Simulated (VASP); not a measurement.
# Native point defects of B2O, part 5 of 10

Which native defect is cheapest in B2O, and how does that change with the growth condition? The start is a cell from a database of measured crystal structures.

VASP 6.6.1, plane waves and PAW; the level of theory is named at each step.

So far. Step 5 (Relaxing the atoms): The run ended after 4 ionic steps, 0.013 eV below its first step, once the forces on the free atoms met EDIFFG = -0.03. Step 5 (Relaxing the atoms): Energy at zero smearing: -10.25299 eV.

## (6) Relaxing the defect, 53 atoms, defect O vacancy

This step: PBEsol; plane waves and PAW (O, B) (VASP 6.6.1).

System of this step: B36O17. The cell holds 53 atoms: 17 O and 36 B. Cell: a = 7.673 Å, b = 7.673 Å, c = 8.700 Å, α = 90.0°, β = 90.0°, γ = 120.0°. It derives from B2O. Nearest the centre at fractional (0.111, 0.222, 0.662): B37 at 1.57 Å, B40 at 1.57 Å, B36 at 1.57 Å, O3 at 2.56 Å, O6 at 2.56 Å, O2 at 2.56 Å, O8 at 2.56 Å, O4 at 2.56 Å.

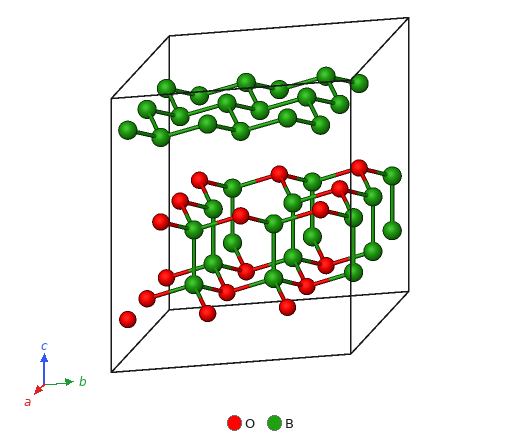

The cell of this step (oxygen red, boron green). Bonds to atoms that aren't drawn are left out.

The host is treated as a metal, since its gap is under 0.3 eV or closed. The run keeps 6 symmetry operations, which cuts the number of k-points but bars distortions that break them. The atoms relax at the host's fixed cell.

INCAR

```
SYSTEM = B36O17
PREC = Normal
ENCUT = 400
EDIFF = 1E-05
NELM = 120
ISMEAR = 1
SIGMA = 0.2
LREAL = Auto
ALGO = Fast
GGA = PS
NBANDS = 144
LORBIT = 11
LWAVE = .FALSE.
LCHARG = .TRUE.
KPAR = 4
NCORE = 2
IBRION = 2
NSW = 50
ISIF = 2
EDIFFG = -0.03
POTIM = 0.4
MAXMIX = 40
ISYM = 2
```

POSCAR

```
B36O17
1.0
    7.6734071169      0.0000000000      0.0000000000
   -3.8367035583      6.6453654969      0.0000000000
    0.0000000000      0.0000000000      8.7004516307
O B
17 36
Direct
    0.1111111100      0.5555555600      0.6617918100
    0.1111111100      0.8888888900      0.6617918100
    0.4444444400      0.2222222200      0.6617918100
    0.4444444400      0.5555555600      0.6617918100
    0.4444444400      0.8888888900      0.6617918100
    0.7777777800      0.2222222200      0.6617918100
    0.7777777800      0.5555555600      0.6617918100
    0.7777777800      0.8888888900      0.6617918100
    0.2222222200      0.1111111100      0.3382081900
    0.2222222200      0.4444444400      0.3382081900
    0.2222222200      0.7777777800      0.3382081900
    0.5555555600      0.1111111100      0.3382081900
    0.5555555600      0.4444444400      0.3382081900
    0.5555555600      0.7777777800      0.3382081900
    0.8888888900      0.1111111100      0.3382081900
    0.8888888900      0.4444444400      0.3382081900
    0.8888888900      0.7777777800      0.3382081900
    0.1111111100      0.2222222200      0.9703632100
    0.1111111100      0.5555555600      0.9703632100
    0.1111111100      0.8888888900      0.9703632100
    0.4444444400      0.2222222200      0.9703632100
    0.4444444400      0.5555555600      0.9703632100
    0.4444444400      0.8888888900      0.9703632100
    0.7777777800      0.2222222200      0.9703632100
    0.7777777800      0.5555555600      0.9703632100
    0.7777777800      0.8888888900      0.9703632100
    0.2222222200      0.1111111100      0.0296367900
    0.2222222200      0.4444444400      0.0296367900
    0.2222222200      0.7777777800      0.0296367900
    0.5555555600      0.1111111100      0.0296367900
    0.5555555600      0.4444444400      0.0296367900
    0.5555555600      0.7777777800      0.0296367900
    0.8888888900      0.1111111100      0.0296367900
    0.8888888900      0.4444444400      0.0296367900
    0.8888888900      0.7777777800      0.0296367900
    0.0000000000      0.0000000000      0.5997703100
    0.0000000000      0.3333333300      0.5997703100
    0.0000000000      0.6666666700      0.5997703100
    0.3333333300      0.0000000000      0.5997703100
    0.3333333300      0.3333333300      0.5997703100
    0.3333333300      0.6666666700      0.5997703100
    0.6666666700      0.0000000000      0.5997703100
    0.6666666700      0.3333333300      0.5997703100
    0.6666666700      0.6666666700      0.5997703100
    0.0000000000      0.0000000000      0.4002296900
    0.0000000000      0.3333333300      0.4002296900
    0.0000000000      0.6666666700      0.4002296900
    0.3333333300      0.0000000000      0.4002296900
    0.3333333300      0.3333333300      0.4002296900
    0.3333333300      0.6666666700      0.4002296900
    0.6666666700      0.0000000000      0.4002296900
    0.6666666700      0.3333333300      0.4002296900
    0.6666666700      0.6666666700      0.4002296900
```

KPOINTS

```
Automatic mesh
0
Gamma
4 4 3
0 0 0
```

PAW data sets: O and B (PBE family, release 64).

On the command line:

```bash
$ mpirun -np 8 vasp_std
```

Log:

```text
[banner, memory and clock lines left out]
running    8 mpi-ranks, on    1 nodes
[...]
[... a notice as in an earlier step ...]

 LDA part: xc-table for (Slater+PW92), standard interpolation
 POSCAR, INCAR and KPOINTS ok, starting setup
[...]
entering main loop
       N       E                     dE             d eps       ncg     rms          rms(c)
DAV:   1     0.759891058270E+03    0.75989E+03   -0.91831E+04  2592   0.112E+03
DAV:   2    -0.324601260619E+03   -0.10845E+04   -0.10208E+04  3200   0.265E+02
DAV:   3    -0.394638930914E+03   -0.70038E+02   -0.68520E+02  3024   0.662E+01
DAV:   4    -0.395848113260E+03   -0.12092E+01   -0.12025E+01  3064   0.882E+00
[...]
RMM:  14    -0.360946416750E+03    0.19946E-04   -0.19715E-04  2706   0.301E-02    0.263E-02
RMM:  15    -0.360946411025E+03    0.57246E-05   -0.11381E-04  2557   0.232E-02    0.833E-03
RMM:  16    -0.360946412917E+03   -0.18918E-05   -0.13719E-05  1652   0.800E-03
   1 F= -.36094641E+03 E0= -.36095198E+03  d E =-.360946E+03
[... from here on, the cycles between the ionic steps are left out ...]
   2 F= -.36101925E+03 E0= -.36102484E+03  d E =-.728410E-01
   5 F= -.36104193E+03 E0= -.36105119E+03  d E =-.163840E-01
   9 F= -.36107468E+03 E0= -.36108801E+03  d E =-.133708E-02
  13 F= -.36115421E+03 E0= -.36116047E+03  d E =-.808647E-01
  17 F= -.36261846E+03 E0= -.36262250E+03  d E =-.154512E+01
  21 F= -.36278869E+03 E0= -.36278655E+03  d E =-.171534E+01
  25 F= -.36282435E+03 E0= -.36282382E+03  d E =-.356680E-01
  29 F= -.36319130E+03 E0= -.36319207E+03  d E =-.366947E+00
  33 F= -.36658083E+03 E0= -.36659099E+03  d E =-.375647E+01
  37 F= -.37173315E+03 E0= -.37174731E+03  d E =-.587885E+00
  41 F= -.37411565E+03 E0= -.37413622E+03  d E =-.743632E+00
  45 F= -.37756004E+03 E0= -.37755907E+03  d E =-.674456E+00
  49 F= -.37860362E+03 E0= -.37860766E+03  d E =-.365574E+00
  50 F= -.37865534E+03 E0= -.37866090E+03  d E =-.417295E+00
[...]
```

It took 18 min on 8 MPI ranks of Intel Xeon 6975P-C (Granite Rapids), shared host; peak memory 2.6 GiB.

From OUTCAR (step 6):

```text
 k-point     1 :       0.0000    0.0000    0.0000
  band No.  band energies     occupation
    ...
    102       3.9215      2.00000
    103       3.9215      2.00000
    104       4.5373      2.00268
    105       4.6829      2.03378
    106       4.6830      2.03378
    107       5.8333     -0.00000
    108       6.2809     -0.00000
    109       6.2809     -0.00000
    110       6.4814     -0.00000
    111       7.2211     -0.00000
    ...

  Total      -51.1486274    -51.1486274     -3.2241680     -0.0000000     -0.0000000     -0.0000000
  in kB     -184.7122322   -184.7122322    -11.6433871     -0.0000000     -0.0000000     -0.0000000
  external PRESSURE =    -127.0226172 kB  Pullay stress =       0.0000000 kB

 POSITION                                       TOTAL-FORCE (eV/Angst)
 -----------------------------------------------------------------------------------
     -1.30879      3.77291      5.84085         0.133156     -0.041522     -0.021159
     -2.50257      5.84059      5.84085         0.030619      0.136078     -0.021159
      2.64293      1.46212      5.84085        -0.102537     -0.094556     -0.021159
      1.30879      3.77291      5.84085        -0.133156     -0.041522     -0.021159
     -0.00000      5.90699      5.87427        -0.000000      0.000000     -0.294702
      5.03048      1.46212      5.84085         0.102537     -0.094556     -0.021159
      3.83670      3.69187      6.10184        -0.000000      0.000000     -0.733561
      2.50257      5.84059      5.84085        -0.030619      0.136078     -0.021159
      1.28675      0.73384      3.04658        -0.345805      0.199650      0.429203
      0.00000      2.96256      3.04658        -0.000000     -0.399301      0.429203
     -1.29423      5.15977      3.05093         0.159948      0.092346     -0.086287
      3.83670      0.75608      3.05093        -0.000000     -0.184692     -0.086287
      2.57004      2.96056      3.02157        -0.042614     -0.024603      0.016305
      1.29423      5.15977      3.05093        -0.159948      0.092346     -0.086287
[...]
-----------------------------------------------------------------------------------
    total drift:                               -0.000067     -0.000943     -0.020703

  FREE ENERGIE OF THE ION-ELECTRON SYSTEM (eV)
  ---------------------------------------------------
  free  energy   TOTEN  =      -378.6553368776 eV

  energy  without entropy=     -378.6720337060  energy(sigma->0) =     -378.66090249

[... 5 parts as in an earlier step ...]

[... 14 further parts left out ...]
[key lines of the parts left out:]
E-fermi :   5.0307
```

The steps of the relaxation (22 of 50):

```
step  energy less that of the first step (eV)  largest force (eV/Å)
   1                                   0.0000                0.5443
   3                                  -0.0791                0.3513
   6                                  -0.1065                0.3773
   8                                  -0.1269                0.5647
  10                                  -0.1324                0.5947
  13                                  -0.2078                0.8537
  15                                  -0.6564                2.2165
  17                                  -1.6720                5.3989
  20                                  -1.8354                4.7400
  22                                  -1.8454                4.5609
  24                                  -1.8673                4.7005
  27                                  -1.9451                4.8805
  29                                  -2.2449                4.7958
  31                                  -3.3779                4.5199
  34                                  -7.2608                8.6644
  36                                 -10.1989                2.2959
  38                                 -12.0025                1.6908
  41                                 -13.1692                2.7209
  43                                 -14.9150                3.6872
  45                                 -16.6136                1.8234
  48                                 -17.2916                1.4761
  50                                 -17.7089                1.9814
```

The atoms that moved most (Å):

```
atom      dx      dy      dz  length
 B18   0.000   0.000  -2.532   2.532
 B25   0.000   0.000  -0.876   0.876
 B27  -0.443   0.256  -0.663   0.837
 B28   0.000  -0.511  -0.663   0.837
 B33   0.443   0.256  -0.663   0.837
 B26   0.362   0.159   0.387   0.553
 B21  -0.319   0.234   0.387   0.553
 B20  -0.362   0.159   0.387   0.553
```

The run used up its steps with a largest force of 1.98 eV/Å at its last finished step, so it is continued.

## (7) Going on with the relaxation, 53 atoms, defect O vacancy

The relaxation goes on from its last finished geometry.

INCAR: that of step 6 with these lines changed.

```diff
@@ -20,3 +20,3 @@
 EDIFFG = -0.03
-POTIM = 0.4
+POTIM = 0.25
 MAXMIX = 40
```

POSCAR

```
B36O17
1.0
    7.6734071169      0.0000000000      0.0000000000
   -3.8367035583      6.6453654969      0.0000000000
    0.0000000000      0.0000000000      8.7004516307
O B
17 36
Direct
    0.1133129826      0.5677501262      0.6713275375
    0.1133129826      0.8788961963      0.6713275375
    0.4544371337      0.2200203474      0.6713275375
    0.4544371337      0.5677501262      0.6713275375
    0.4444444400      0.8888888900      0.6751679457
    0.7655832138      0.2200203474      0.6713275375
    0.7777777800      0.5555555600      0.7013246425
    0.7655832138      0.8788961963      0.6713275375
    0.2229044169      0.1104289131      0.3501635964
    0.2229044169      0.4458088338      0.3501635964
    0.2195582838      0.7764458119      0.3506637705
    0.5568875281      0.1137750462      0.3506637705
    0.5576826794      0.4455079997      0.3472885938
    0.5568875281      0.7764458119      0.3506637705
    0.8875244962      0.1104289131      0.3501635964
    0.8878253303      0.4455079997      0.3472885938
    0.8878253303      0.7756506606      0.3472885938
    0.1111111100      0.2222222200      0.6793047982
    0.0759365008      0.4963926052      0.0148257055
    0.0759365008      0.9128772356      0.0148257055
    0.4204560944      0.2573968292      0.0148257055
    0.4204560944      0.4963926052      0.0148257055
    0.4444444400      0.8888888900      0.9699788014
    0.8369407348      0.2573968292      0.0148257055
    0.7777777800      0.5555555600      0.8697099699
    0.8369407348      0.9128772356      0.0148257055
    0.1837643481      0.1495689819      0.9534056935
    0.1837643481      0.3675286963      0.9534056935
    0.1807321062      0.7570327231      0.0092166758
    0.5763006169      0.1526012238      0.0092166758
    0.6283809979      0.4808571589      0.0232707564
    0.5763006169      0.7570327231      0.0092166758
    0.9658046337      0.1495689819      0.9534056935
    0.8524761711      0.4808571589      0.0232707564
    0.8524761711      0.7049523421      0.0232707564
    0.9946075812      0.9892151625      0.6160042534
    0.9946075812      0.3387257488      0.6160042534
    0.0164111044      0.6748722222      0.6091969342
    0.3344907118      0.9988426182      0.6111073952
    0.3441181675      0.3387257488      0.6160042534
    0.3344907118      0.6689814336      0.6111073952
    0.6643519064      0.9988426182      0.6111073952
    0.6584611178      0.3169222256      0.6091969342
    0.6584611178      0.6748722222      0.6091969342
    0.9996917793      0.9993835587      0.4153789022
    0.9996917793      0.3336415507      0.4153789022
    0.9941054432      0.6637193916      0.4105271936
    0.3332652278      0.0000681022      0.4123770932
    0.3339497713      0.3336415507      0.4153789022
    0.3332652278      0.6665304655      0.4123770932
    0.6668028745      0.0000681022      0.4123770932
    0.6696139484      0.3392278868      0.4105271936
    0.6696139484      0.6637193916      0.4105271936
```

KPOINTS is that of step 6.

On the command line:

```bash
$ mpirun -np 8 vasp_std
```

Log:

```text
[... set-up lines as in an earlier step ...]
 entering main loop
       N       E                     dE             d eps       ncg     rms          rms(c)
DAV:   1     0.760958714271E+03    0.76096E+03   -0.91680E+04  2592   0.112E+03
DAV:   2    -0.327422984081E+03   -0.10884E+04   -0.10255E+04  3184   0.265E+02
DAV:   3    -0.398792164352E+03   -0.71369E+02   -0.70210E+02  3104   0.671E+01
DAV:   4    -0.400067284649E+03   -0.12751E+01   -0.12694E+01  3168   0.900E+00
[...]
RMM:  13    -0.378655350568E+03   -0.61767E-04   -0.70705E-04  2684   0.585E-02    0.333E-02
RMM:  14    -0.378655334681E+03    0.15887E-04   -0.17643E-04  2685   0.296E-02    0.820E-03
RMM:  15    -0.378655339487E+03   -0.48065E-05   -0.32607E-05  1916   0.124E-02
   1 F= -.37865534E+03 E0= -.37866090E+03  d E =-.378655E+03
[... from here on, the cycles between the ionic steps are left out ...]
   2 F= -.37883440E+03 E0= -.37884040E+03  d E =-.179065E+00
   5 F= -.37902279E+03 E0= -.37902737E+03  d E =-.186872E+00
   9 F= -.37932463E+03 E0= -.37932630E+03  d E =-.104255E+00
  13 F= -.37935751E+03 E0= -.37935932E+03  d E =-.698124E-02
  17 F= -.37936161E+03 E0= -.37936315E+03  d E =-.161067E-02
  21 F= -.37936658E+03 E0= -.37936752E+03  d E =-.322134E-02
  25 F= -.37938097E+03 E0= -.37938047E+03  d E =-.143896E-01
  29 F= -.37939253E+03 E0= -.37938972E+03  d E =-.400229E-02
  33 F= -.37940002E+03 E0= -.37939632E+03  d E =-.398460E-02
  37 F= -.37942753E+03 E0= -.37942246E+03  d E =-.314934E-01
  41 F= -.37955018E+03 E0= -.37954493E+03  d E =-.918563E-01
  45 F= -.37963450E+03 E0= -.37962772E+03  d E =-.656525E-01
  49 F= -.37975357E+03 E0= -.37974983E+03  d E =-.527392E-01
  50 F= -.37986304E+03 E0= -.37986510E+03  d E =-.162201E+00
[...]
opt :   4.2745  next Energy=  -379.843257 (dE=-0.142E+00)
```

Elapsed: 15 min, on 8 MPI ranks; peak memory 2.7 GiB.

From OUTCAR (step 7):

```text
 k-point     1 :       0.0000    0.0000    0.0000
  band No.  band energies     occupation
    ...
    100       3.2711      2.00000
    101       3.3584      2.00000
    102       3.3584      2.00000
    103       3.3938      2.00000
    104       4.8536      2.01004
    105       5.4077      0.13065
    106       5.4077      0.13065
    107       5.7153     -0.00882
    108       6.1632     -0.00000
    109       6.1632     -0.00000
    ...

  Total      -54.3946130    -54.3946130      0.8153968     -0.0000000     -0.0000000     -0.0000000
  in kB     -196.4344087   -196.4344088      2.9446297     -0.0000000     -0.0000000     -0.0000000
  external PRESSURE =    -129.9747293 kB  Pullay stress =       0.0000000 kB

 POSITION                                       TOTAL-FORCE (eV/Angst)
 -----------------------------------------------------------------------------------
     -1.29847      3.75992      5.87035        -0.021798      0.089821     -0.016686
     -2.50865      5.85602      5.87035         0.066888     -0.063788     -0.016686
      2.62652      1.45967      5.87035         0.088686     -0.026032     -0.016686
      1.29847      3.75992      5.87035         0.021798      0.089821     -0.016686
     -0.00000      5.90699      5.82681         0.000000      0.000000      0.397653
      5.04689      1.45967      5.87035        -0.088686     -0.026032     -0.016686
      3.83670      3.69187      6.00723         0.000000      0.000000      0.031494
      2.50865      5.85602      5.87035        -0.066888     -0.063788     -0.016686
      1.26429      0.74681      3.10224        -0.036022      0.020797     -0.078903
      0.00000      2.93662      3.10224        -0.000000     -0.041595     -0.078903
     -1.28735      5.16374      3.06886        -0.055411     -0.031992      0.067454
      3.83670      0.74813      3.06886         0.000000      0.063983      0.067454
      2.54997      2.94897      3.10241        -0.048970     -0.028273      0.043806
      1.28735      5.16374      3.06886         0.055411     -0.031992      0.067454
[...]
-----------------------------------------------------------------------------------
    total drift:                               -0.000070     -0.001872      0.051595

  FREE ENERGIE OF THE ION-ELECTRON SYSTEM (eV)
  ---------------------------------------------------
  free  energy   TOTEN  =      -379.8630357059 eV

  energy  without entropy=     -379.8692354276  energy(sigma->0) =     -379.86510228

[... 8 parts as in an earlier step ...]

[... 11 further parts left out ...]
[key lines of the parts left out:]
E-fermi :   5.2809
```

The relaxation used up its NSW steps before the forces met EDIFFG.

## Going back to the unfinished relaxation

The relaxation in step 7 stopped after 50 ionic steps without meeting its force threshold of 0.03 eV/Å, because NSW = 50 allowed no more. The sign is a missing line: its log doesn't end with «reached required accuracy». So its last structure isn't yet a minimum, and its CONTCAR becomes the POSCAR of a further run.

The new tries, beside the failed run:

| run | outcome | wall time |
| --- | --- | --- |
| first run | not converged after 50 ionic steps | 15 min |
| a restart from CONTCAR | converged after 18 ionic steps | 3.7 min |

The first run was on 8 MPI ranks of Intel Xeon 6975P-C (Granite Rapids), shared host. The rerun used another build of VASP 6.6.1, on 16 MPI ranks of AMD EPYC (Zen 3) in a virtual machine, shared host. The input that worked differs from the first in these lines:

```diff
-NSW = 50
+NSW = 200
```

Started by `mpirun -np 16 vasp_std`, it ends with:

```text
RMM:   2    -0.380109983826E+03   -0.73838E-04   -0.13936E-03  2592   0.103E-01    0.263E-02
RMM:   3    -0.380109989381E+03   -0.55555E-05   -0.17200E-04  2593   0.358E-02    0.206E-02
RMM:   4    -0.380109984454E+03    0.49274E-05   -0.29072E-05  1863   0.135E-02
  18 F= -.38010998E+03 E0= -.38011430E+03  d E =-.387290E-03
 trial-energy change:   -0.000387  1 .order   -0.000373   -0.000595   -0.000151
 step:   2.0548(harm=  2.0548)  dis= 0.00229  next Energy=  -380.109996 (dE=-0.399E-03)
 reached required accuracy - stopping structural energy minimisation
```

Among its results: energy -380.1143 eV; no gap; pressure -13.73 GPa. The further steps changed the free energy by -246.9 meV for the cell. Wherever the unfinished run's energy is used above, it is off by that much.

(Continued in part 6 of 10.)

[Lines on the potential files, build, host, timing and source positions are cut from VASP's logs without a mark.]

[Logs are printed without paths, hosts, clocks, repeated set-up lines and the standing remarks that a program may print on its own settings, such as how far it seeks lower states.]

[Hosts, paths, dates, database ids (printed as entryN), source tags and the programs' standing remarks are cut or masked in the printed files.]

[Runs that stopped without an error message from VASP are left out.]

[In band tables of VASP the shares of atoms and orbitals are scaled to a sum of 1 inside the atoms' spheres.]
